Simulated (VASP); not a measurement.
# Run report: ZnCd3Se3S, geometry relaxation (part 1 of 4)

- system: ZnCd3Se3S (P1, 8 atoms in the cell)
- method: Kohn-Sham DFT of a periodic cell, PBE, VASP PAW PBE potentials, recommended, no spin polarisation (VASP 6.6.1)

The structure was built on a prototype by a generator; it need not be a known phase.

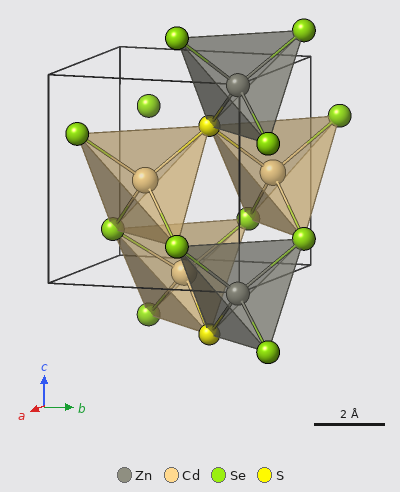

**Figure 1.** The input geometry (polyhedral view of the cell of the calculation, seen slightly off an axis; polyhedra are completed across the faces of the cell). An atom can appear more than once, as a periodic image.

## INCAR
```
SYSTEM = ZnCd3Se3S
PREC = Normal
ENCUT = 520
EDIFF = 1E-5
ISMEAR = 0
SIGMA = 0.05
LREAL = Auto
LASPH = .TRUE.
NELM = 80
ALGO = Fast
ISIF = 3
LWAVE = .FALSE.
LCHARG = .FALSE.
GGA = PE
IBRION = 2
NSW = 110
EDIFFG = -0.03
ISYM = 0
```

## KPOINTS
```
Automatic mesh
0
G
  3 3 3
  0 0 0
```

## POSCAR
```
ZnCd3Se3S
1.0
    4.2964162000      2.4756125100      3.4975241600
   -4.1510668600      2.3909752700      3.3787721000
   -0.0006233400     -4.9695236800      3.5112951000
Zn Cd Se S
1 3 3 1
Direct
    0.9899387200      0.9881076700      0.9948951900
    0.5121028300      0.9925849500      0.5115934600
    0.9899921500      0.5024969200      0.5163588700
    0.5001334900      0.5231192700      0.0087096500
    0.2362080800      0.7609697100      0.2423390100
    0.7565490000      0.2463928500      0.2383639000
    0.2270815000      0.2353088700      0.7574016400
    0.7677301400      0.7557321600      0.7587588100
```

Launch command:
```bash
cat potpaw_PBE.64/Zn/POTCAR potpaw_PBE.64/Cd/POTCAR potpaw_PBE.64/Se/POTCAR potpaw_PBE.64/S/POTCAR > POTCAR
mpirun -np 1 vasp_std > vasp.out
```

## OSZICAR
```
N       E                     dE             d eps       ncg     rms          rms(c)
DAV:   1     0.571869373047E+03    0.57187E+03   -0.33574E+04  1204   0.161E+03
DAV:   2     0.297368939139E+02   -0.54213E+03   -0.52717E+03  1274   0.396E+02
DAV:   3    -0.231832553382E+02   -0.52920E+02   -0.52399E+02  1359   0.122E+02
DAV:   4    -0.246134832057E+02   -0.14302E+01   -0.14260E+01  1397   0.196E+01
DAV:   5    -0.246308731916E+02   -0.17390E-01   -0.17378E-01  1418   0.219E+00    0.119E+01
RMM:   6    -0.230344433859E+02    0.15964E+01   -0.38530E+00  1204   0.873E+00    0.980E+00
RMM:   7    -0.229661587219E+02    0.68285E-01   -0.16491E+00  1204   0.470E+00    0.354E+00
RMM:   8    -0.229647880441E+02    0.13707E-02   -0.16200E-01  1218   0.242E+00    0.155E+00
RMM:   9    -0.229636133774E+02    0.11747E-02   -0.42947E-02  1212   0.122E+00    0.214E-01
RMM:  10    -0.229642548752E+02   -0.64150E-03   -0.87485E-03  1231   0.454E-01    0.148E-01
RMM:  11    -0.229645935748E+02   -0.33870E-03   -0.22135E-03  1266   0.226E-01    0.691E-02
RMM:  12    -0.229646372353E+02   -0.43660E-04   -0.56281E-04  1209   0.140E-01    0.381E-02
RMM:  13    -0.229646453236E+02   -0.80883E-05   -0.17554E-04  1154   0.716E-02    0.181E-02
RMM:  14    -0.229646506595E+02   -0.53359E-05   -0.52823E-05   906   0.378E-02
   1 F= -.22964651E+02 E0= -.22964651E+02  d E =-.229647E+02
       N       E                     dE             d eps       ncg     rms          rms(c)
DAV:   1    -0.231962764133E+02   -0.23163E+00   -0.27647E+01  1246   0.284E+01    0.340E+00
RMM:   2    -0.230738876555E+02    0.12239E+00   -0.80069E-01  1204   0.612E+00    0.143E+00
RMM:   3    -0.230527347772E+02    0.21153E-01   -0.11175E-01  1204   0.170E+00    0.914E-01
RMM:   4    -0.230461348079E+02    0.66000E-02   -0.25837E-02  1204   0.840E-01    0.375E-01
RMM:   5    -0.230456353209E+02    0.49949E-03   -0.56778E-03  1212   0.478E-01    0.146E-01
RMM:   6    -0.230456505536E+02   -0.15233E-04   -0.13348E-03  1226   0.189E-01    0.456E-02
RMM:   7    -0.230456701854E+02   -0.19632E-04   -0.26050E-04  1234   0.945E-02    0.219E-02
RMM:   8    -0.230456780939E+02   -0.79085E-05   -0.85735E-05  1054   0.489E-02
   2 F= -.23045678E+02 E0= -.23045678E+02  d E =-.810274E-01
       N       E                     dE             d eps       ncg     rms          rms(c)
DAV:   1    -0.230725764518E+02   -0.26906E-01   -0.36329E+00  1281   0.101E+01    0.120E+00
RMM:   2    -0.230561599287E+02    0.16417E-01   -0.10392E-01  1204   0.213E+00    0.488E-01
RMM:   3    -0.230533634248E+02    0.27965E-02   -0.15283E-02  1204   0.627E-01    0.301E-01
RMM:   4    -0.230526092042E+02    0.75422E-03   -0.33734E-03  1204   0.311E-01    0.135E-01
RMM:   5    -0.230525302741E+02    0.78930E-04   -0.76819E-04  1209   0.176E-01    0.536E-02
RMM:   6    -0.230525295046E+02    0.76958E-06   -0.18011E-04  1221   0.693E-02    0.155E-02
RMM:   7    -0.230525325976E+02   -0.30931E-05   -0.34838E-05   855   0.332E-02
   3 F= -.23052533E+02 E0= -.23052533E+02  d E =-.878819E-01
       N       E                     dE             d eps       ncg     rms          rms(c)
DAV:   1    -0.231803144892E+02   -0.12778E+00   -0.84513E+00  1252   0.172E+01    0.244E+00
RMM:   2    -0.230903014819E+02    0.90013E-01   -0.39498E-01  1204   0.427E+00    0.954E-01
RMM:   3    -0.230791355940E+02    0.11166E-01   -0.58363E-02  1204   0.120E+00    0.597E-01
RMM:   4    -0.230770453552E+02    0.20902E-02   -0.13321E-02  1215   0.633E-01    0.298E-01
RMM:   5    -0.230766904561E+02    0.35490E-03   -0.33137E-03  1214   0.357E-01    0.118E-01
RMM:   6    -0.230766992099E+02   -0.87538E-05   -0.70678E-04  1212   0.140E-01    0.267E-02
RMM:   7    -0.230767093774E+02   -0.10167E-04   -0.13768E-04  1136   0.640E-02    0.142E-02
RMM:   8    -0.230767109546E+02   -0.15772E-05   -0.37140E-05   866   0.338E-02
   4 F= -.23076711E+02 E0= -.23076711E+02  d E =-.241784E-01
       N       E                     dE             d eps       ncg     rms          rms(c)
DAV:   1    -0.230999644857E+02   -0.23255E-01   -0.16045E+00  1290   0.759E+00    0.107E+00
RMM:   2    -0.230829156036E+02    0.17049E-01   -0.74583E-02  1204   0.189E+00    0.422E-01
RMM:   3    -0.230808002258E+02    0.21154E-02   -0.10916E-02  1204   0.514E-01    0.268E-01
RMM:   4    -0.230803926887E+02    0.40754E-03   -0.25206E-03  1214   0.274E-01    0.130E-01
RMM:   5    -0.230803339478E+02    0.58741E-04   -0.63094E-04  1216   0.155E-01    0.507E-02
RMM:   6    -0.230803392905E+02   -0.53427E-05   -0.13449E-04  1201   0.608E-02    0.118E-02
RMM:   7    -0.230803408722E+02   -0.15817E-05   -0.26157E-05   788   0.278E-02
   5 F= -.23080341E+02 E0= -.23080341E+02  d E =-.278083E-01
       N       E                     dE             d eps       ncg     rms          rms(c)
DAV:   1    -0.230828188143E+02   -0.24795E-02   -0.19049E-01  1373   0.262E+00    0.372E-01
RMM:   2    -0.230807901964E+02    0.20286E-02   -0.87462E-03  1204   0.654E-01    0.147E-01
RMM:   3    -0.230805406166E+02    0.24958E-03   -0.12909E-03  1204   0.176E-01    0.940E-02
RMM:   4    -0.230804965711E+02    0.44045E-04   -0.30095E-04  1214   0.940E-02    0.450E-02
RMM:   5    -0.230804926281E+02    0.39430E-05   -0.76432E-05   992   0.536E-02
   6 F= -.23080493E+02 E0= -.23080493E+02  d E =-.279600E-01
       N       E                     dE             d eps       ncg     rms          rms(c)
DAV:   1    -0.231195392944E+02   -0.39043E-01   -0.18850E+00  1266   0.869E+00    0.138E+00
RMM:   2    -0.230910140788E+02    0.28525E-01   -0.96317E-02  1204   0.229E+00    0.593E-01
RMM:   3    -0.230858761920E+02    0.51379E-02   -0.15046E-02  1204   0.588E-01    0.366E-01
RMM:   4    -0.230846479266E+02    0.12283E-02   -0.41578E-03  1213   0.338E-01    0.153E-01
RMM:   5    -0.230845257771E+02    0.12215E-03   -0.93048E-04  1219   0.190E-01    0.630E-02
RMM:   6    -0.230845180973E+02    0.76798E-05   -0.21254E-04  1216   0.738E-02    0.152E-02
RMM:   7    -0.230845219719E+02   -0.38747E-05   -0.39674E-05   864   0.322E-02
   7 F= -.23084522E+02 E0= -.23084522E+02  d E =-.402934E-02
       N       E                     dE             d eps       ncg     rms          rms(c)
DAV:   1    -0.230875809387E+02   -0.30628E-02   -0.15531E-01  1330   0.247E+00    0.394E-01
RMM:   2    -0.230852418551E+02    0.23391E-02   -0.78920E-03  1204   0.649E-01    0.169E-01
RMM:   3    -0.230848142492E+02    0.42761E-03   -0.12710E-03  1204   0.171E-01    0.103E-01
RMM:   4    -0.230847115445E+02    0.10270E-03   -0.35102E-04  1217   0.985E-02    0.444E-02
RMM:   5    -0.230846986774E+02    0.12867E-04   -0.79460E-05   984   0.553E-02    0.190E-02
RMM:   6    -0.230846966369E+02    0.20405E-05   -0.16882E-05   728   0.220E-02
   8 F= -.23084697E+02 E0= -.23084697E+02  d E =-.420401E-02
       N       E                     dE             d eps       ncg     rms          rms(c)
DAV:   1    -0.230885279409E+02   -0.38293E-02   -0.54602E-01  1222   0.369E+00    0.378E-01
RMM:   2    -0.230871898992E+02    0.13380E-02   -0.76351E-03  1204   0.534E-01    0.207E-01
RMM:   3    -0.230863504334E+02    0.83947E-03   -0.16566E-03  1205   0.220E-01    0.649E-02
RMM:   4    -0.230863203670E+02    0.30066E-04   -0.32197E-04  1230   0.101E-01    0.323E-02
RMM:   5    -0.230863210728E+02   -0.70578E-06   -0.53857E-05   967   0.448E-02
   9 F= -.23086321E+02 E0= -.23086321E+02  d E =-.162444E-02
       N       E                     dE             d eps       ncg     rms          rms(c)
DAV:   1    -0.230874720966E+02   -0.11517E-02   -0.17709E-01  1267   0.210E+00    0.215E-01
RMM:   2    -0.230870363973E+02    0.43570E-03   -0.24876E-03  1204   0.305E-01    0.118E-01
RMM:   3    -0.230867669546E+02    0.26944E-03   -0.54824E-04  1205   0.127E-01    0.375E-02
RMM:   4    -0.230867574092E+02    0.95454E-05   -0.11032E-04  1226   0.597E-02    0.187E-02
RMM:   5    -0.230867577023E+02   -0.29309E-06   -0.18696E-05   735   0.264E-02
  10 F= -.23086758E+02 E0= -.23086758E+02  d E =-.206107E-02
       N       E                     dE             d eps       ncg     rms          rms(c)
DAV:   1    -0.230895886908E+02   -0.28313E-02   -0.70668E-01  1219   0.420E+00    0.430E-01
RMM:   2    -0.230878499229E+02    0.17388E-02   -0.99292E-03  1204   0.610E-01    0.236E-01
RMM:   3    -0.230867670595E+02    0.10829E-02   -0.21646E-03  1206   0.252E-01    0.746E-02
RMM:   4    -0.230867270840E+02    0.39975E-04   -0.42438E-04  1231   0.117E-01    0.371E-02
RMM:   5    -0.230867277908E+02   -0.70672E-06   -0.71390E-05  1024   0.517E-02
  11 F= -.23086728E+02 E0= -.23086728E+02  d E =-.203115E-02
       N       E                     dE             d eps       ncg     rms          rms(c)
DAV:   1    -0.230878811344E+02   -0.11541E-02   -0.24520E-01  1222   0.248E+00    0.255E-01
RMM:   2    -0.230872829724E+02    0.59816E-03   -0.34512E-03  1204   0.363E-01    0.139E-01
RMM:   3    -0.230869056205E+02    0.37735E-03   -0.72533E-04  1206   0.148E-01    0.450E-02
RMM:   4    -0.230868872013E+02    0.18419E-04   -0.15142E-04  1227   0.713E-02    0.222E-02
RMM:   5    -0.230868869445E+02    0.25683E-06   -0.24955E-05   787   0.307E-02
  12 F= -.23086887E+02 E0= -.23086887E+02  d E =-.219031E-02
       N       E                     dE             d eps       ncg     rms          rms(c)
DAV:   1    -0.230885911556E+02   -0.17040E-02   -0.42605E-01  1225   0.315E+00    0.273E-01
RMM:   2    -0.230878523114E+02    0.73884E-03   -0.53294E-03  1204   0.446E-01    0.129E-01
RMM:   3    -0.230875248807E+02    0.32743E-03   -0.10507E-03  1204   0.173E-01    0.601E-02
RMM:   4    -0.230874841968E+02    0.40684E-04   -0.25791E-04  1212   0.898E-02    0.309E-02
RMM:   5    -0.230874835091E+02    0.68771E-06   -0.46916E-05   901   0.430E-02
  13 F= -.23087484E+02 E0= -.23087484E+02  d E =-.596565E-03
```

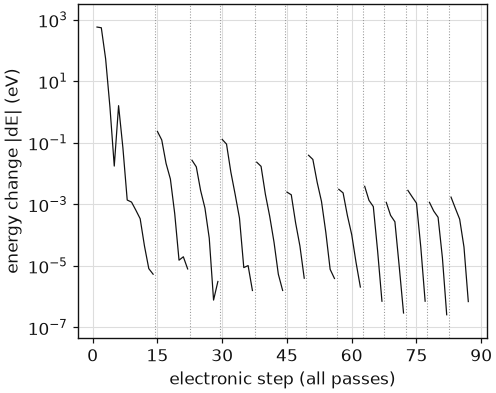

**Figure 2.** Convergence of the self-consistent field: energy change |dE| against the electronic step. Each stretch between dotted lines is the SCF of one geometry step of a relaxation. The 13 ionic steps take 5 to 14 electronic steps each. The density is held fixed in the first few steps, and dE rises again when its update begins.

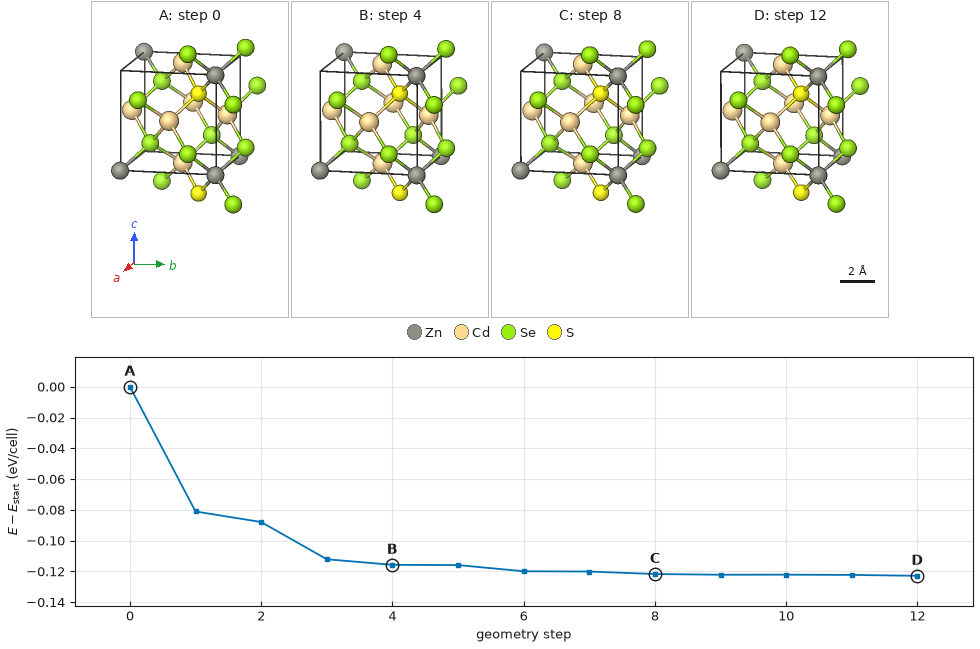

**Figure 3.** Frames of the relaxation (ball-and-stick view of the cell of the calculation, with bonded neighbours outside it, seen slightly off an axis) above the curves, on which the letters mark them (steps are counted from 0).

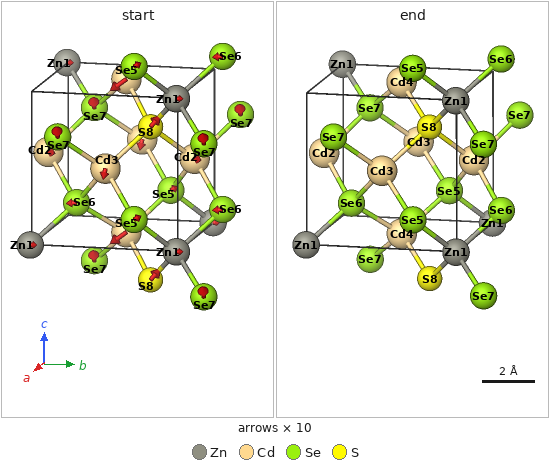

**Figure 4.** Before (left) and after (right) the relaxation, at one scale (ball-and-stick view of the cell of the calculation, with bonded neighbours outside it, seen slightly off an axis). The red arrows give the displacements (without the part carried along by the change of the cell), magnified 10 times. After 12 geometry steps the energy has fallen by 0.123 eV per cell of the calculation. Largest force component: 0.53 eV/Å at the start, 0.018 eV/Å at the end. The largest move relative to the cell is that of Cd4, 0.086 Å. By element the largest moves are Cd 0.086 Å, Se 0.079 Å, S 0.065 Å, Zn 0.029 Å. The volume changes by +0.7 %, with a 6.068 → 6.023 Å (−0.7 %), b 5.862 → 6.012 Å (+2.6 %), c 6.085 → 6.019 Å (−1.1 %), α 90.0° → 90.2°, β 90.0° → 90.1°. Among the contacts that change: Cd4–Se7 2.812 → 2.679 Å, Cd3–S8 2.492 → 2.602 Å, Cd4–Se5 2.558 → 2.660 Å, Cd3–Se7 2.586 → 2.663 Å. Among the angles that change: Se5–Cd4–S8 115.4° → 109.8°, Zn1–S8–Cd4 107.2° → 111.7°, Se7–Cd4–S8 111.2° → 115.3°. The space group stays P1 (No. 1). (Atoms are counted from 1 in the order of the input.)

## Parts of OUTCAR
```
SYSTEM = ZnCd3Se3S
   PREC = Normal
   ENCUT = 520
   EDIFF = 1E-5
   ISMEAR = 0
   LREAL = Auto
   LASPH = .TRUE.
   NELM = 80
   ISIF = 3
   GGA = PE
   IBRION = 2
   NSW = 110
   EDIFFG = -0.03
   ISYM = 0

 ion  position               nearest neighbor table
   1  0.990  0.988  0.995-   8 2.39   7 2.50   5 2.51   6 2.55
   2  0.512  0.993  0.512-   8 2.57   6 2.68   7 2.70   5 2.70
   3  0.990  0.502  0.516-   8 2.49   7 2.59   6 2.67   5 2.70
   4  0.500  0.523  0.009-   5 2.56   8 2.61   6 2.65   7 2.81
   5  0.236  0.761  0.242-   1 2.51   4 2.56   3 2.70   2 2.70
   6  0.757  0.246  0.238-   1 2.55   4 2.65   3 2.67   2 2.68
   7  0.227  0.235  0.757-   1 2.50   3 2.59   2 2.70   4 2.81
   8  0.768  0.756  0.759-   1 2.39   3 2.49   2 2.57   4 2.61

IMPORTANT INFORMATION: All symmetrisations will be switched off!
NOSYMM: (Re-)initialisation of all symmetry stuff for point group C_1.

----------------------------------------------------------------------------------------

                                     Primitive cell

  volume of cell :     216.4443

  direct lattice vectors                    reciprocal lattice vectors
     4.296416200  2.475612510  3.497524160     0.116363943  0.067331490  0.095314679
    -4.151066860  2.390975270  3.378772100    -0.120463508  0.069709241  0.098637860
    -0.000623340 -4.969523680  3.511295100     0.000009410 -0.134145703  0.094939259

  length of vectors
     6.067991819  5.862100282  6.084846693     0.164799832  0.170587991  0.164342730

  position of ions in fractional coordinates (direct lattice)
     0.989938720  0.988107670  0.994895190
     0.512102830  0.992584950  0.511593460
     0.989992150  0.502496920  0.516358870
     0.500133490  0.523119270  0.008709650
     0.236208080  0.760969710  0.242339010
     0.756549000  0.246392850  0.238363900
     0.227081500  0.235308870  0.757401640
     0.767730140  0.755732160  0.758758810

  ion indices of the primitive-cell ions
   primitive index   ion index
                 1           1
                 2           2
                 3           3
                 4           4
                 5           5
                 6           6
                 7           7
                 8           8

----------------------------------------------------------------------------------------

 KPOINTS: Automatic mesh

Automatic generation of k-mesh.
 Grid dimensions read from file:
 generate k-points for:    3    3    3

 Generating k-lattice:

  Cartesian coordinates                     Fractional coordinates (reciprocal lattice)
     0.038787981  0.022443830  0.031771560     0.333333333  0.000000000  0.000000000
    -0.040154503  0.023236414  0.032879287     0.000000000  0.333333333 -0.000000000
     0.000003137 -0.044715234  0.031646420    -0.000000000  0.000000000  0.333333333

  Length of vectors
     0.054933277  0.056862664  0.054780910

  Shift w.r.t. Gamma in fractional coordinates (k-lattice)
     0.000000000  0.000000000  0.000000000

 Subroutine IBZKPT returns following result:
 ===========================================

 Found     14 irreducible k-points:

 Following reciprocal coordinates:
            Coordinates               Weight
  0.000000  0.000000  0.000000      1.000000
  0.333333  0.000000  0.000000      2.000000
  0.000000  0.333333 -0.000000      2.000000
  0.333333  0.333333  0.000000      2.000000
 -0.333333  0.333333 -0.000000      2.000000
  0.000000  0.000000  0.333333      2.000000
  0.333333 -0.000000  0.333333      2.000000
 -0.333333  0.000000  0.333333      2.000000
  0.000000  0.333333  0.333333      2.000000
  0.333333  0.333333  0.333333      2.000000
 -0.333333  0.333333  0.333333      2.000000
 -0.000000 -0.333333  0.333333      2.000000
  0.333333 -0.333333  0.333333      2.000000
 -0.333333 -0.333333  0.333333      2.000000
```

(Continued in part 2 of 4.)

Cost: the PBE cell relaxation behind this (8 atoms in its input) took 5.3 min of wall time on one MPI rank of AMD EPYC 9R45 (Zen 5). The host was shared, so the time is rough.

Follow-up:

There is a warning in the output of the VASP run above:

```
You have a (more or less) 'small supercell' and for smaller cells
it is recommended to use the reciprocal-space projection scheme!
The real-space optimization is not efficient for small cells and it
is also less accurate ...
Therefore, set LREAL=.FALSE. in the INCAR file.
```

LREAL = Auto evaluates the projectors on a real-space grid. That approximation is meant to save time in large cells, and LREAL = .FALSE. avoids its error.

The run was repeated with this line in the INCAR, all else as before:

```
LREAL = .FALSE.
```

The warning no longer appears.

|  | first run | second run |
| --- | --- | --- |
| energy per atom, σ → 0 (eV) | -2.8859 | -2.8860 |
| relaxed length of the first cell vector (Å) | 6.023 | 6.019 |
| relaxed length of the second cell vector (Å) | 6.012 | 6.019 |
| relaxed length of the third cell vector (Å) | 6.019 | 6.018 |

Here the values hardly move, which could only be known by checking.

Both runs used VASP 6.6.1, the later one in a build with local bug fixes. The second took 8.8 min on one core of an Intel Xeon Platinum 8259CL, on a shared host.
